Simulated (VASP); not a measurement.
## Geometry relaxation of Hf₃SnS₄ (part 3 of 5)

Continued. System: Hf₃SnS₄ (8 atoms in the cell). Method: Kohn-Sham DFT of a periodic cell, PBE, VASP PAW PBE potentials, recommended, no spin polarisation (VASP 6.6.1); cutoff 520 eV, 7×7×2 k-mesh, Gaussian smearing of 0.15 eV. The structure was built on a prototype by a generator; it need not be a known phase.

Geometry of the input (Å; fractional positions):
```
3.7221  0.0322  0.0408
-1.8332  3.1005  -0.0216
0.1978  -0.0064  17.7801
Hf 0.6787  0.3271  0.0045
Hf 0.3123  0.6567  0.3744
Hf 0.3373  0.6535  0.6316
Sn 0.0165  0.0043  0.4994
S  0.0053  0.0183  0.9205
S  0.3583  0.6815  0.0847
S  0.6745  0.3492  0.2936
S  0.6756  0.3447  0.7045
```

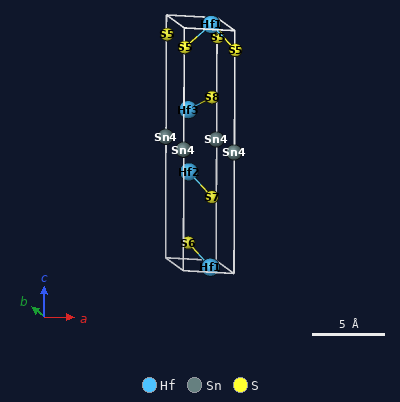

Figure 1. The starting structure (ball-and-stick view of the cell of the calculation, set on other vectors, seen slightly off an axis; atoms are numbered from 1 in the order of the input). An atom can appear more than once, as a periodic image.

Parts of OUTCAR, continued:
```
 k-point     1 :       0.0000    0.0000    0.0000
  band No.  band energies     occupation
      1     -27.4563      2.00000
      2     -27.3483      2.00000
      3     -27.3442      2.00000
      4     -27.2342      2.00000
      5     -27.2143      2.00000
      6     -27.1524      2.00000
      7     -27.1400      2.00000
      8     -27.1332      2.00000
      9     -27.1192      2.00000
     10     -16.9832      2.00000
     11     -16.9756      2.00000
     12     -16.8981      2.00000
     13     -16.8930      2.00000
     14     -16.8888      2.00000
     15      -9.7088      2.00000
     16      -9.4976      2.00000
     17      -9.4276      2.00000
     18      -8.3096      2.00000
     19      -5.1193      2.00000
     20      -1.4218      2.00000
     21      -1.0565      2.00000
     22      -0.3409      2.00000
     23       0.5093      2.00000
     24       0.6279      2.00000
     25       0.8824      2.00000
     26       0.9957      2.00000
     27       1.0617      2.00000
     28       1.1713      2.00000
     29       1.8988      2.00000
     30       2.4572      2.00000
     31       3.1016      2.00000
     32       3.1987      2.00000
     33       5.1829      0.00000
     34       5.2449      0.00000
     35       5.3262      0.00000
     36       5.3415      0.00000
     37       5.3529      0.00000
     38       5.5412      0.00000
     39       5.6311      0.00000
     40       5.9420      0.00000

 k-point     2 :       0.1429   -0.0000   -0.0000
  band No.  band energies     occupation
      1     -27.4490      2.00000
      2     -27.3840      2.00000
      3     -27.3548      2.00000
      4     -27.2303      2.00000
      5     -27.2100      2.00000
      6     -27.1834      2.00000
      7     -27.1709      2.00000
      8     -27.1440      2.00000
      9     -27.1304      2.00000
     10     -16.9829      2.00000
     11     -16.9634      2.00000
     12     -16.9009      2.00000
     13     -16.8983      2.00000
     14     -16.8804      2.00000
     15      -9.4806      2.00000
     16      -9.3528      2.00000
     17      -9.2878      2.00000
     18      -8.3228      2.00000
     19      -4.8825      2.00000
     20      -1.1655      2.00000
     21      -0.8056      2.00000
     22      -0.1324      2.00000
     23       0.1032      2.00000
     24       0.3398      2.00000
     25       0.5805      2.00000
     26       0.7101      2.00000
     27       1.0701      2.00000
     28       1.1405      2.00000
     29       1.9083      2.00000
     30       2.4112      2.00000
     31       2.7144      2.00000
     32       2.7390      2.00000
     33       4.1588      1.73170
     34       4.8446      0.00000
     35       5.0897      0.00000
     36       5.1357      0.00000
     37       5.2068      0.00000
     38       5.5748      0.00000
     39       5.8109      0.00000
     40       5.9139      0.00000

 k-point     3 :       0.2857    0.0000    0.0000
  band No.  band energies     occupation
      1     -27.4681      2.00000
      2     -27.4326      2.00000
      3     -27.3731      2.00000
      4     -27.2702      2.00000
      5     -27.2513      2.00000
      6     -27.2095      2.00000
      7     -27.1947      2.00000
      8     -27.1624      2.00000
      9     -27.1482      2.00000
     10     -16.9881      2.00000
     11     -16.9320      2.00000
     12     -16.9146      2.00000
     13     -16.9024      2.00000
     14     -16.8596      2.00000
     15      -9.0417      2.00000
     16      -8.9776      2.00000
     17      -8.9150      2.00000
     18      -8.3319      2.00000
     19      -4.1624      2.00000
     20      -0.9139      2.00000
     21      -0.6191      2.00000
     22      -0.3038      2.00000
     23      -0.1353      2.00000
     24       0.1291      2.00000
     25       0.2944      2.00000
     26       0.6552      2.00000
     27       0.8689      2.00000
     28       1.0725      2.00000
     29       1.1177      2.00000
     30       2.2145      2.00000
     31       2.2916      2.00000
     32       2.3270      2.00000
     33       2.4483      2.00000
     34       4.3501      0.48602
     35       4.4972      0.03720
     36       4.6994      0.00007
     37       4.9062      0.00000
     38       5.8407      0.00000
     39       5.9839      0.00000
     40       6.6039      0.00000

 k-point     4 :       0.4286   -0.0000    0.0000
  band No.  band energies     occupation
      1     -27.5343      2.00000
      2     -27.4199      2.00000
      3     -27.3873      2.00000
      4     -27.3312      2.00000
      5     -27.3121      2.00000
      6     -27.2018      2.00000
      7     -27.1884      2.00000
      8     -27.1754      2.00000
      9     -27.1594      2.00000
     10     -16.9939      2.00000
     11     -16.9258      2.00000
     12     -16.9071      2.00000
     13     -16.9044      2.00000
     14     -16.8417      2.00000
     15      -8.7816      2.00000
     16      -8.7171      2.00000
     17      -8.5869      2.00000
     18      -8.1506      2.00000
     19      -3.0747      2.00000
     20      -1.4746      2.00000
     21      -1.1865      2.00000
     22      -1.0677      2.00000
     23       0.0033      2.00000
     24       0.3695      2.00000
     25       0.6350      2.00000
     26       0.8076      2.00000
     27       0.8452      2.00000
     28       1.0086      2.00000
     29       1.0586      2.00000
     30       1.1560      2.00000
     31       1.8437      2.00000
     32       1.9485      2.00000
     33       2.1404      2.00000
     34       4.0147      1.98629
     35       4.2204      1.40090
     36       4.4356      0.13289
     37       4.9830      0.00000
     38       6.0158      0.00000
     39       6.9244      0.00000
     40       7.0340      0.00000

 k-point     5 :      -0.0000    0.1429    0.0000
  band No.  band energies     occupation
      1     -27.4491      2.00000
      2     -27.3836      2.00000
      3     -27.3572      2.00000
      4     -27.2303      2.00000
      5     -27.2107      2.00000
      6     -27.1678      2.00000
      7     -27.1611      2.00000
      8     -27.1535      2.00000
      9     -27.1489      2.00000
     10     -16.9778      2.00000
     11     -16.9678      2.00000
     12     -16.9046      2.00000
     13     -16.8950      2.00000
     14     -16.8798      2.00000
     15      -9.4753      2.00000
     16      -9.3501      2.00000
     17      -9.2840      2.00000
     18      -8.3193      2.00000
     19      -4.8720      2.00000
     20      -1.1549      2.00000
     21      -0.7995      2.00000
     22      -0.1329      2.00000
     23       0.1509      2.00000
     24       0.4219      2.00000
     25       0.6179      2.00000
     26       0.6643      2.00000
     27       0.8995      2.00000
     28       1.0034      2.00000
     29       1.9848      2.00000
     30       2.4057      2.00000
     31       2.6184      2.00000
     32       2.7319      2.00000
     33       4.2983      0.83495
     34       4.9664      0.00000
     35       5.1292      0.00000
     36       5.2131      0.00000
     37       5.3024      0.00000
     38       5.4243      0.00000
     39       5.8134      0.00000
     40       5.8206      0.00000

 [... the levels of 18 k-points are left out ...]

 k-point    24 :      -0.2857    0.4286   -0.0000
  band No.  band energies     occupation
      1     -27.5074      2.00000
      2     -27.4234      2.00000
      3     -27.3977      2.00000
      4     -27.2945      2.00000
      5     -27.2841      2.00000
      6     -27.2155      2.00000
      7     -27.1924      2.00000
      8     -27.1833      2.00000
      9     -27.1717      2.00000
     10     -16.9807      2.00000
     11     -16.9244      2.00000
     12     -16.9243      2.00000
     13     -16.9034      2.00000
     14     -16.8435      2.00000
     15      -8.8380      2.00000
     16      -8.7691      2.00000
     17      -8.5630      2.00000
     18      -8.2979      2.00000
     19      -3.4386      2.00000
     20      -0.9303      2.00000
     21      -0.8681      2.00000
     22      -0.6284      2.00000
     23      -0.2025      2.00000
     24       0.3228      2.00000
     25       0.4231      2.00000
     26       0.6709      2.00000
     27       0.7178      2.00000
     28       0.8398      2.00000
     29       0.8995      2.00000
     30       1.4298      2.00000
     31       1.6018      2.00000
     32       2.1282      2.00000
     33       2.2501      2.00000
     34       3.3490      2.00000
     35       4.1941      1.56115
     36       5.0852      0.00000
     37       5.2345      0.00000
     38       5.7518      0.00000
     39       6.4536      0.00000
     40       6.8995      0.00000

 [... further k-points ...]

[... ionic steps 4 to 13 ...]

--------------------------------------- Ionic step       14  -------------------------------------------

 number of electron      67.9999988 magnetization

------------------------ aborting loop because EDIFF is reached ----------------------------------------

  FORCE on cell =-STRESS in cart. coord.  units (eV):
  Direction    XX          YY          ZZ          XY          YZ          ZX
  --------------------------------------------------------------------------------------
  -------------------------------------------------------------------------------------
  Total        0.0226817      0.1170674      0.1304371     -0.0116474     -0.0569835     -0.0694394
  in kB        0.1842302      0.9508697      1.0594635     -0.0946048     -0.4628431     -0.5640155
  external PRESSURE =       0.7315211 kB  Pullay stress =       0.0000000 kB

 VOLUME and BASIS-vectors are now :
 -----------------------------------------------------------------------------
  energy-cutoff  :      520.00
  volume of cell :      197.25
      direct lattice vectors                 reciprocal lattice vectors
     3.616009155 -0.000999002 -0.008437510     0.276592928  0.159598882  0.000369809
    -1.808216285  3.133709583  0.008902139     0.000087034  0.319162228 -0.000489438
    -0.038689912  0.026709613 17.410444819     0.000133999 -0.000085846  0.057437216

 POSITION                                       TOTAL-FORCE (eV/Angst)
 -----------------------------------------------------------------------------------
      1.83943      1.07571      0.05303         0.018100     -0.010579      0.008996
     -0.02278      2.10998      6.52470        -0.005733     -0.015621      0.039450
     -0.00105      2.10884     10.91533        -0.000578     -0.026289     -0.000050
     -0.00116      0.01875      8.71798        -0.024168      0.010523     -0.014143
     -0.00781      0.05591     16.00742        -0.003194      0.011232      0.006095
      0.03828      2.11424      1.51831        -0.011010      0.005597     -0.013100
      1.78024      1.06126      5.14818         0.030281      0.018910     -0.032167
      1.80998      1.05802     12.28453        -0.003698      0.006226      0.004920
 -----------------------------------------------------------------------------------
    total drift:                               -0.031552      0.013036     -0.021602

  FREE ENERGIE OF THE ION-ELECTRON SYSTEM (eV)
  ---------------------------------------------------
  free  energy   TOTEN  =       -59.9237127516 eV

  energy  without entropy=      -59.8537398733  energy(sigma->0) =      -59.88872631

--------------------------------------- Ionic step       15  -------------------------------------------

 number of electron      67.9999989 magnetization

------------------------ aborting loop because EDIFF is reached ----------------------------------------

  FORCE on cell =-STRESS in cart. coord.  units (eV):
  Direction    XX          YY          ZZ          XY          YZ          ZX
  --------------------------------------------------------------------------------------
  -------------------------------------------------------------------------------------
  Total        0.0145233      0.0748567      0.0947270     -0.0056755     -0.0265645     -0.0368171
  in kB        0.1179154      0.6077659      0.7690937     -0.0460798     -0.2156785     -0.2989198
  external PRESSURE =       0.4982583 kB  Pullay stress =       0.0000000 kB

 VOLUME and BASIS-vectors are now :
 -----------------------------------------------------------------------------
  energy-cutoff  :      520.00
  volume of cell :      197.34
      direct lattice vectors                 reciprocal lattice vectors
     3.616621224 -0.001105583 -0.009264256     0.276551147  0.159629704  0.000460213
    -1.808617159  3.133321041  0.008775869     0.000096468  0.319207087 -0.000434082
    -0.042663063  0.023698061 17.417153637     0.000147050 -0.000075929  0.057415126

 POSITION                                       TOTAL-FORCE (eV/Angst)
 -----------------------------------------------------------------------------------
      1.83976      1.07519      0.05267         0.018170     -0.010815      0.005383
     -0.02456      2.10778      6.52703        -0.002699      0.001119      0.022524
     -0.00393      2.10577     10.91998         0.002024     -0.020194     -0.010559
     -0.00190      0.01722      8.72092        -0.039477      0.009829     -0.002181
     -0.01087      0.05383     16.01336        -0.009127      0.001683      0.018735
      0.03716      2.11324      1.51857        -0.000467      0.009571     -0.020434
      1.77884      1.06091      5.14883         0.030264      0.009865     -0.017994
      1.80733      1.05669     12.28879         0.001312     -0.001058      0.004526
 -----------------------------------------------------------------------------------
    total drift:                               -0.039314      0.022540     -0.014704

  FREE ENERGIE OF THE ION-ELECTRON SYSTEM (eV)
  ---------------------------------------------------
  free  energy   TOTEN  =       -59.9237789137 eV

  energy  without entropy=      -59.8536284704  energy(sigma->0) =      -59.88870369

--------------------------------------- Ionic step       16  -------------------------------------------

 number of electron      67.9999988 magnetization

 Free energy of the ion-electron system (eV)
  ---------------------------------------------------
  ext. energy  EPLUGINS =         0.00000000
  ---------------------------------------------------
  free energy    TOTEN  =       -59.92401137 eV

  energy without entropy =      -59.85409901  energy(sigma->0) =      -59.88905519

 E-fermi :   4.3315     XC(G=0):  -9.4303

 val. band max:        4.3309875022   @ k =   0.2857   0.1429   0.0000
 cond. band min:       4.3328486325   @ k =   0.0000   0.4286   0.0000
 fundamental gap:      0.0018611303
 Fermi energy:         4.3314752578

 k-point     1 :       0.0000    0.0000    0.0000
  band No.  band energies     occupation
      1     -27.4001      2.00000
      2     -27.2931      2.00000
      3     -27.2926      2.00000
      4     -27.1734      2.00000
      5     -27.1638      2.00000
      6     -27.0890      2.00000
      7     -27.0884      2.00000
      8     -27.0862      2.00000
      9     -27.0857      2.00000
     10     -16.9261      2.00000
     11     -16.9257      2.00000
     12     -16.8473      2.00000
     13     -16.8462      2.00000
     14     -16.8370      2.00000
     15      -9.6178      2.00000
     16      -9.4259      2.00000
     17      -9.3995      2.00000
     18      -8.2374      2.00000
     19      -5.1050      2.00000
     20      -1.3845      2.00000
     21      -0.9860      2.00000
     22      -0.2551      2.00000
     23       0.6632      2.00000
     24       0.6683      2.00000
     25       1.0262      2.00000
     26       1.0374      2.00000
     27       1.0816      2.00000
     28       1.0922      2.00000
     29       1.9820      2.00000
     30       2.5705      2.00000
     31       3.2291      2.00000
     32       3.2338      2.00000
     33       5.3220      0.00000
     34       5.3290      0.00000
     35       5.3938      0.00000
     36       5.4218      0.00000
     37       5.4395      0.00000
     38       5.5226      0.00000
     39       5.5406      0.00000
     40       6.0217      0.00000

 k-point     2 :       0.1429   -0.0000   -0.0000
  band No.  band energies     occupation
      1     -27.3928      2.00000
      2     -27.3305      2.00000
      3     -27.3015      2.00000
      4     -27.1678      2.00000
      5     -27.1594      2.00000
      6     -27.1234      2.00000
      7     -27.1208      2.00000
      8     -27.0973      2.00000
      9     -27.0942      2.00000
     10     -16.9275      2.00000
     11     -16.9115      2.00000
     12     -16.8534      2.00000
     13     -16.8480      2.00000
     14     -16.8282      2.00000
     15      -9.3918      2.00000
     16      -9.2748      2.00000
     17      -9.2615      2.00000
     18      -8.2476      2.00000
     19      -4.8695      2.00000
     20      -1.1264      2.00000
     21      -0.7351      2.00000
     22      -0.0552      2.00000
     23       0.2063      2.00000
     24       0.4315      2.00000
     25       0.6521      2.00000
     26       0.7729      2.00000
     27       1.0564      2.00000
     28       1.0991      2.00000
     29       2.0170      2.00000
     30       2.4908      2.00000
     31       2.7615      2.00000
     32       2.8337      2.00000
     33       4.2068      1.76034
     34       5.0165      0.00000
     35       5.0514      0.00000
     36       5.2338      0.00000
     37       5.2765      0.00000
     38       5.5528      0.00000
     39       5.8956      0.00000
     40       5.9349      0.00000
```

(Continued in part 4 of 5.)

The PBE cell relaxation behind this (8 atoms in its input) took 11 min of wall time on 4 MPI ranks of Intel Xeon Platinum 8488C (Sapphire Rapids). The command was `mpirun -np 4 vasp_std > vasp.out`. The host was shared with other jobs.

A second look at the settings:

There is a warning in the output of the VASP run above:

```
You have a (more or less) 'small supercell' and for smaller cells
it is recommended to use the reciprocal-space projection scheme!
The real-space optimization is not efficient for small cells and it
is also less accurate ...
Therefore, set LREAL=.FALSE. in the INCAR file.
```

LREAL = Auto evaluates the projectors on a real-space grid. That approximation is meant to save time in large cells, and LREAL = .FALSE. avoids its error.

The run was repeated with this line in the INCAR, all else as before:

```
LREAL = .FALSE.
```

The warning no longer appears.

|  | first run | second run |
| --- | --- | --- |
| energy per atom, σ → 0 (eV) | -7.4861 | -7.4854 |

Here the values hardly move, which could only be known by checking.

Both runs used VASP 6.6.1, the later one in a build with local bug fixes. The second took 21 min on one core of an Intel Xeon 6975P-C, on a shared host.
